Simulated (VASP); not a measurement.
**Run report: LaC2, geometry relaxation (part 3 of 3)**

LaC2 (I4/mmm, 3 atoms in the cell); Kohn-Sham DFT of a periodic cell, LDA, VASP PAW LDA potentials, recommended, no spin polarisation (VASP 6.6.1); cutoff 350 eV, 8×8×8 k-mesh, Gaussian smearing of 0.1 eV. The structure derives from an entry of the Crystallography Open Database.

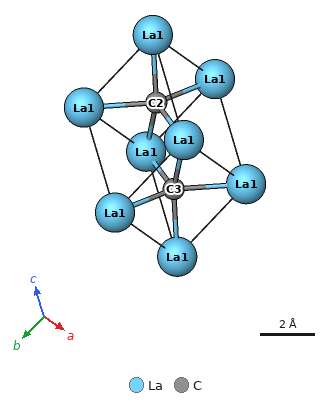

**Figure 1.** The geometry at step 3, counting from 0 (ball-and-stick view of the reduced cell, seen at an oblique angle; atoms are numbered from 1 in the order of the input).

## Parts of OUTCAR, continued
```
 -----------------------------------------------------------------------------
  energy-cutoff  :      350.00
  volume of cell :       47.21
      direct lattice vectors                 reciprocal lattice vectors
    -1.911489210  1.911489210  3.230490546     0.000000000  0.261576156  0.154775256
     1.911489210 -1.911489210  3.230490546     0.261576156  0.000000000  0.154775256
     1.911489210  1.911489210 -3.230490546     0.261576156  0.261576156  0.000000000

 POSITION                                       TOTAL-FORCE (eV/Angst)
 -----------------------------------------------------------------------------------
      0.00000      0.00000      6.46098         0.000000      0.000000      0.000000
      0.00000      0.00000      2.58440         0.000000      0.000000      0.346254
      1.91149      1.91149      0.64609        -0.000000     -0.000000     -0.346254
 -----------------------------------------------------------------------------------
    total drift:                               -0.000000     -0.000000      0.000000

  FREE ENERGIE OF THE ION-ELECTRON SYSTEM (eV)
  ---------------------------------------------------
  free  energy   TOTEN  =       -26.1680735587 eV

  energy  without entropy=      -26.1641037860  energy(sigma->0) =      -26.16608867

--------------------------------------- Ionic step        5  -------------------------------------------

 number of electron      19.0000002 magnetization

------------------------ aborting loop because EDIFF is reached ----------------------------------------

  FORCE on cell =-STRESS in cart. coord.  units (eV):
  Direction    XX          YY          ZZ          XY          YZ          ZX
  --------------------------------------------------------------------------------------
  -------------------------------------------------------------------------------------
  Total       -0.0092504     -0.0092504      0.0289633      0.0000000     -0.0000000      0.0000000
  in kB       -0.3135312     -0.3135312      0.9816778      0.0000000     -0.0000000      0.0000000
  external PRESSURE =       0.1182051 kB  Pullay stress =       0.0000000 kB

 VOLUME and BASIS-vectors are now :
 -----------------------------------------------------------------------------
  energy-cutoff  :      350.00
  volume of cell :       47.27
      direct lattice vectors                 reciprocal lattice vectors
    -1.913392279  1.913392279  3.227916117     0.000000000  0.261315991  0.154898697
     1.913392279 -1.913392279  3.227916117     0.261315991  0.000000000  0.154898697
     1.913392279  1.913392279 -3.227916117     0.261315991  0.261315991  0.000000000

 POSITION                                       TOTAL-FORCE (eV/Angst)
 -----------------------------------------------------------------------------------
      0.00000      0.00000     -0.00000        -0.000000     -0.000000      0.000000
      0.00000      0.00000      2.58466         0.000000      0.000000      0.008819
      0.00000      0.00000      3.87117        -0.000000     -0.000000     -0.008819
 -----------------------------------------------------------------------------------
    total drift:                               -0.000000     -0.000000      0.000000

  FREE ENERGIE OF THE ION-ELECTRON SYSTEM (eV)
  ---------------------------------------------------
  free  energy   TOTEN  =       -26.1691223577 eV

  energy  without entropy=      -26.1650819843  energy(sigma->0) =      -26.16710217

--------------------------------------- Ionic step        6  -------------------------------------------

 number of electron      19.0000002 magnetization

------------------------ aborting loop because EDIFF is reached ----------------------------------------

  FORCE on cell =-STRESS in cart. coord.  units (eV):
  Direction    XX          YY          ZZ          XY          YZ          ZX
  --------------------------------------------------------------------------------------
  -------------------------------------------------------------------------------------
  Total       -0.0013843     -0.0013843     -0.0067096      0.0000000      0.0000000      0.0000000
  in kB       -0.0469151     -0.0469151     -0.2273891      0.0000000      0.0000000      0.0000000
  external PRESSURE =      -0.1070731 kB  Pullay stress =       0.0000000 kB

 VOLUME and BASIS-vectors are now :
 -----------------------------------------------------------------------------
  energy-cutoff  :      350.00
  volume of cell :       47.28
      direct lattice vectors                 reciprocal lattice vectors
    -1.913139285  1.913139285  3.229107629     0.000000000  0.261350548  0.154841541
     1.913139285 -1.913139285  3.229107629     0.261350548  0.000000000  0.154841541
     1.913139285  1.913139285 -3.229107629     0.261350548  0.261350548  0.000000000

 POSITION                                       TOTAL-FORCE (eV/Angst)
 -----------------------------------------------------------------------------------
      0.00000      0.00000      0.00000         0.000000      0.000000      0.000000
      0.00000      0.00000      2.58590         0.000000      0.000000     -0.001229
      1.91314      1.91314      0.64321        -0.000000     -0.000000      0.001229
 -----------------------------------------------------------------------------------
    total drift:                               -0.000000      0.000000     -0.000000

  FREE ENERGIE OF THE ION-ELECTRON SYSTEM (eV)
  ---------------------------------------------------
  free  energy   TOTEN  =       -26.1691306263 eV

  energy  without entropy=      -26.1650852159  energy(sigma->0) =      -26.16710792

--------------------------------------- Ionic step        7  -------------------------------------------

 number of electron      19.0000002 magnetization

 Free energy of the ion-electron system (eV)
  ---------------------------------------------------
  ext. energy  EPLUGINS =         0.00000000
  ---------------------------------------------------
  free energy    TOTEN  =       -26.16913090 eV

  energy without entropy =      -26.16508532  energy(sigma->0) =      -26.16710811

 E-fermi :   7.7078     XC(G=0): -10.8417

 val. band max:        7.6706105122   @ k =   0.1250  -0.0000   0.0000
 cond. band min:       7.7376252051   @ k =   0.5000   0.5000   0.3750
 fundamental gap:      0.0670146929
 Fermi energy:         7.7078439929

 k-point     1 :       0.0000    0.0000    0.0000
  band No.  band energies     occupation
      1     -24.2561      2.00000
      2      -7.7977      2.00000
      3      -7.7977      2.00000
      4      -7.6754      2.00000
      5      -6.9430      2.00000
      6       2.8472      2.00000
      7       3.0150      2.00000
      8       4.6121      2.00000
      9       4.6121      2.00000
     10       7.6087      1.83926
     11       7.6087      1.83926
     12       8.2734      0.00000
     13       9.8432      0.00000

 k-point     2 :       0.1250   -0.0000    0.0000
  band No.  band energies     occupation
      1     -24.2396      2.00000
      2      -8.3177      2.00000
      3      -7.7881      2.00000
      4      -7.7193      2.00000
      5      -6.4265      2.00000
      6       2.2698      2.00000
      7       3.6082      2.00000
      8       4.3256      2.00000
      9       4.3470      2.00000
     10       7.6706      1.40150
     11       7.8304      0.08315
     12       8.5319      0.00000
     13      10.0534      0.00000

 k-point     3 :       0.2500   -0.0000    0.0000
  band No.  band energies     occupation
      1     -24.1996      2.00000
      2      -9.0078      2.00000
      3      -7.7995      2.00000
      4      -7.7645      2.00000
      5      -5.7657      2.00000
      6       1.6994      2.00000
      7       3.4563      2.00000
      8       3.7343      2.00000
      9       4.6437      2.00000
     10       7.9709      0.00020
     11       8.4088      0.00000
     12       9.2103      0.00000
     13      10.3619      0.00000

 k-point     4 :       0.3750   -0.0000    0.0000
  band No.  band energies     occupation
      1     -24.1589      2.00000
      2      -9.4921      2.00000
      3      -7.8767      2.00000
      4      -7.7400      2.00000
      5      -5.3058      2.00000
      6       1.2815      2.00000
      7       2.9310      2.00000
      8       3.2417      2.00000
      9       5.3645      2.00000
     10       8.5145      0.00000
     11       9.0706      0.00000
     12       9.8329      0.00000
     13      10.5059      0.00000

 k-point     5 :       0.5000   -0.0000    0.0000
  band No.  band energies     occupation
      1     -24.1418      2.00000
      2      -9.6648      2.00000
      3      -7.9080      2.00000
      4      -7.7296      2.00000
      5      -5.1409      2.00000
      6       1.1250      2.00000
      7       2.7303      2.00000
      8       3.0582      2.00000
      9       5.6932      2.00000
     10       8.8620      0.00000
     11       9.3540      0.00000
     12      10.0230      0.00000
     13      10.5031      0.00000

 [... the levels of 18 k-points are left out ...]

 k-point    24 :       0.3750    0.1250    0.1250
  band No.  band energies     occupation
      1     -24.1107      2.00000
      2      -9.2926      2.00000
      3      -8.1845      2.00000
      4      -7.9170      2.00000
      5      -5.8809      2.00000
      6       1.4581      2.00000
      7       3.5938      2.00000
      8       3.7576      2.00000
      9       5.6971      2.00000
     10       8.0338      0.00000
     11       8.2348      0.00000
     12      10.1380      0.00000
     13      10.2915      0.00000

 [... further k-points ...]

------------------------ aborting loop because EDIFF is reached ----------------------------------------

  FORCE on cell =-STRESS in cart. coord.  units (eV):
  Direction    XX          YY          ZZ          XY          YZ          ZX
  --------------------------------------------------------------------------------------
  -------------------------------------------------------------------------------------
  Total       -0.0008885     -0.0008885     -0.0049602      0.0000000      0.0000000      0.0000000
  in kB       -0.0301109     -0.0301109     -0.1681036      0.0000000      0.0000000      0.0000000
  external PRESSURE =      -0.0761085 kB  Pullay stress =       0.0000000 kB

 VOLUME and BASIS-vectors are now :
 -----------------------------------------------------------------------------
  energy-cutoff  :      350.00
  volume of cell :       47.27
      direct lattice vectors                 reciprocal lattice vectors
    -1.913168427  1.913168427  3.228970383     0.000000000  0.261346567  0.154848122
     1.913168427 -1.913168427  3.228970383     0.261346567  0.000000000  0.154848122
     1.913168427  1.913168427 -3.228970383     0.261346567  0.261346567  0.000000000

 POSITION                                       TOTAL-FORCE (eV/Angst)
 -----------------------------------------------------------------------------------
      0.00000      0.00000      0.00000        -0.000000     -0.000000     -0.000000
      0.00000      0.00000      2.58575         0.000000      0.000000     -0.000632
      0.00000      0.00000      3.87219         0.000000      0.000000      0.000632
 -----------------------------------------------------------------------------------
    total drift:                                0.000000     -0.000000      0.000000

  FREE ENERGIE OF THE ION-ELECTRON SYSTEM (eV)
  ---------------------------------------------------
  free  energy   TOTEN  =       -26.1691309007 eV

  energy  without entropy=      -26.1650853245  energy(sigma->0) =      -26.16710811

 reached required accuracy - stopping structural energy minimisation
```

## CONTCAR
```
LaC2
   1.00000000000000
    -1.9131684267787246    1.9131684267787246    3.2289703832242584
     1.9131684267787246   -1.9131684267787246    3.2289703832242584
     1.9131684267787246    1.9131684267787246   -3.2289703832242584
  La              C
     1     2
Direct
     0.0000000000000000    0.0000000000000000    0.0000000000000000
     0.4003990203515274    0.4003990203515274    0.0000000000000000
     0.5996009796484726    0.5996009796484726    0.0000000000000000

  0.00000000E+00  0.00000000E+00  0.00000000E+00
  0.00000000E+00  0.00000000E+00  0.00000000E+00
  0.00000000E+00  0.00000000E+00  0.00000000E+00
```

## Trajectory as extended XYZ (Å, eV, eV/Å), 7 frames, from step=0 to step=6
```
3
Lattice="-1.9177 1.9177 3.2334 1.9177 -1.9177 3.2334 1.9177 1.9177 -3.2334" Properties=species:S:1:pos:R:3:forces:R:3 step=0 energy=-26.16839
La    0.0000    0.0000    0.0000    0.0000   0.0000   0.0000
C     0.0000    0.0000    2.5903    0.0000   0.0000  -0.0273
C     0.0000    0.0000    3.8766    0.0000   0.0000   0.0273
3
Lattice="-1.9107 1.9107 3.2228 1.9107 -1.9107 3.2228 1.9107 1.9107 -3.2228" Properties=species:S:1:pos:R:3:forces:R:3 step=1 energy=-26.16864
La    1.9107    1.9107    3.2228    0.0000   0.0000   0.0000
C     0.0000    0.0000    2.5804    0.0000   0.0000  -0.0791
C     1.9107    1.9107    0.6424    0.0000   0.0000   0.0791
3
Lattice="-1.9138 1.9138 3.2274 1.9138 -1.9138 3.2274 1.9138 1.9138 -3.2274" Properties=species:S:1:pos:R:3:forces:R:3 step=2 energy=-26.16908
La    0.0000    0.0000    0.0000    0.0000   0.0000   0.0000
C     0.0000    0.0000    2.5847    0.0000   0.0000  -0.0562
C     0.0000    0.0000    3.8701    0.0000   0.0000   0.0562
3
Lattice="-1.9115 1.9115 3.2305 1.9115 -1.9115 3.2305 1.9115 1.9115 -3.2305" Properties=species:S:1:pos:R:3:forces:R:3 step=3 energy=-26.16807
La    0.0000    0.0000    6.4610    0.0000   0.0000   0.0000
C     0.0000    0.0000    2.5844    0.0000   0.0000   0.3463
C     1.9115    1.9115    0.6461    0.0000   0.0000  -0.3463
3
Lattice="-1.9134 1.9134 3.2279 1.9134 -1.9134 3.2279 1.9134 1.9134 -3.2279" Properties=species:S:1:pos:R:3:forces:R:3 step=4 energy=-26.16912
La    0.0000    0.0000    0.0000    0.0000   0.0000   0.0000
C     0.0000    0.0000    2.5847    0.0000   0.0000   0.0088
C     0.0000    0.0000    3.8712    0.0000   0.0000  -0.0088
3
Lattice="-1.9131 1.9131 3.2291 1.9131 -1.9131 3.2291 1.9131 1.9131 -3.2291" Properties=species:S:1:pos:R:3:forces:R:3 step=5 energy=-26.16913
La    0.0000    0.0000    0.0000    0.0000   0.0000   0.0000
C     0.0000    0.0000    2.5859    0.0000   0.0000  -0.0012
C     1.9131    1.9131    0.6432    0.0000   0.0000   0.0012
3
Lattice="-1.9132 1.9132 3.2290 1.9132 -1.9132 3.2290 1.9132 1.9132 -3.2290" Properties=species:S:1:pos:R:3:forces:R:3 step=6 energy=-26.16913
La    0.0000    0.0000    0.0000    0.0000   0.0000   0.0000
C     0.0000    0.0000    2.5858    0.0000   0.0000  -0.0006
C     0.0000    0.0000    3.8722    0.0000   0.0000   0.0006
```

This output came from the following input.

## INCAR
```
  PREC = Accurate
  ENCUT = 350
  EDIFF = 1E-7
  ISMEAR = 0
  SIGMA = 0.1
  LREAL = F
  LASPH = T
  NELM = 60
  ALGO = Fast
  ISIF = 3
  LWAVE = F
  LCHARG = F
  GGA = CA
  IBRION = 2
  NSW = 80
  EDIFFG = -0.002
```

## KPOINTS
```
regular mesh
0
Gamma
  8 8 8
```

## POSCAR
```
LaC2                                    
1.0
   -1.9176757870      1.9176757870      3.2334407073
    1.9176757870     -1.9176757870      3.2334407073
    1.9176757870      1.9176757870     -3.2334407073
  La              C             
     1     2
Direct
     1.0000000000000000    1.0000000000000000    0.0000000000000000
     0.4005440025880750    0.4005440025880750    1.0000000000000000
     0.5994559974119249    0.5994559974119249    0.0000000000000000
```

Launched with:
```bash
cat potpaw_LDA.64/La/POTCAR potpaw_LDA.64/C/POTCAR > POTCAR
mpirun -np 1 vasp_std > vasp.out
```

## Key numbers

| quantity | value |
| --- | --- |
| outcome | converged |
| space group (tolerance 0.01 Å) | I4/mmm (139) |
| electrons treated | 19 |
| free energy | −26.1691 eV |
| gap on the k-point mesh | none (metallic) |
| pressure | −0.01 GPa |
| final volume | 47.27 Å³ |
| largest force (length of the vector) at the end | 0.001 eV/Å |
| final cell | a = 4.213 Å, b = 4.213 Å, c = 4.213 Å, α = 125.98°, β = 125.98°, γ = 79.92° |
| hardware | 1 thread of AMD EPYC (Zen 5), 192 GiB of memory available, shared host |
| wall time | 3.1 min |
| peak memory | 0.14 GiB |

A second look at the settings:

There is a fault in the input of the VASP run above. ENCUT = 350 eV lies below the default cutoff (ENMAX) of the C potential. An incomplete basis shows most in the stress, where it acts as a false pressure (Pulay stress), and so also in a relaxed cell. The usual choice for stresses is about 1.3 times the largest ENMAX.

The run was repeated with this line in the INCAR, and nothing else changed:

```
ENCUT = 520
```

|  | first run | second run |
| --- | --- | --- |
| relaxed volume per atom (Å³) | 15.76 | 16.13 |
| relaxed length of the first cell vector (Å) | 4.213 | 4.242 |

With the change the relaxed volume per atom grows by 0.37 Å³ (2.3 %). As far as this setting goes, the second run's values are the better ones. The other settings and the input cell are as before, and weren't tested.

Both runs used VASP 6.6.1, the later one in a build with local bug fixes that don't change this comparison. The second took 6.1 min on one core of an Intel Xeon 6975P-C, on a shared host.
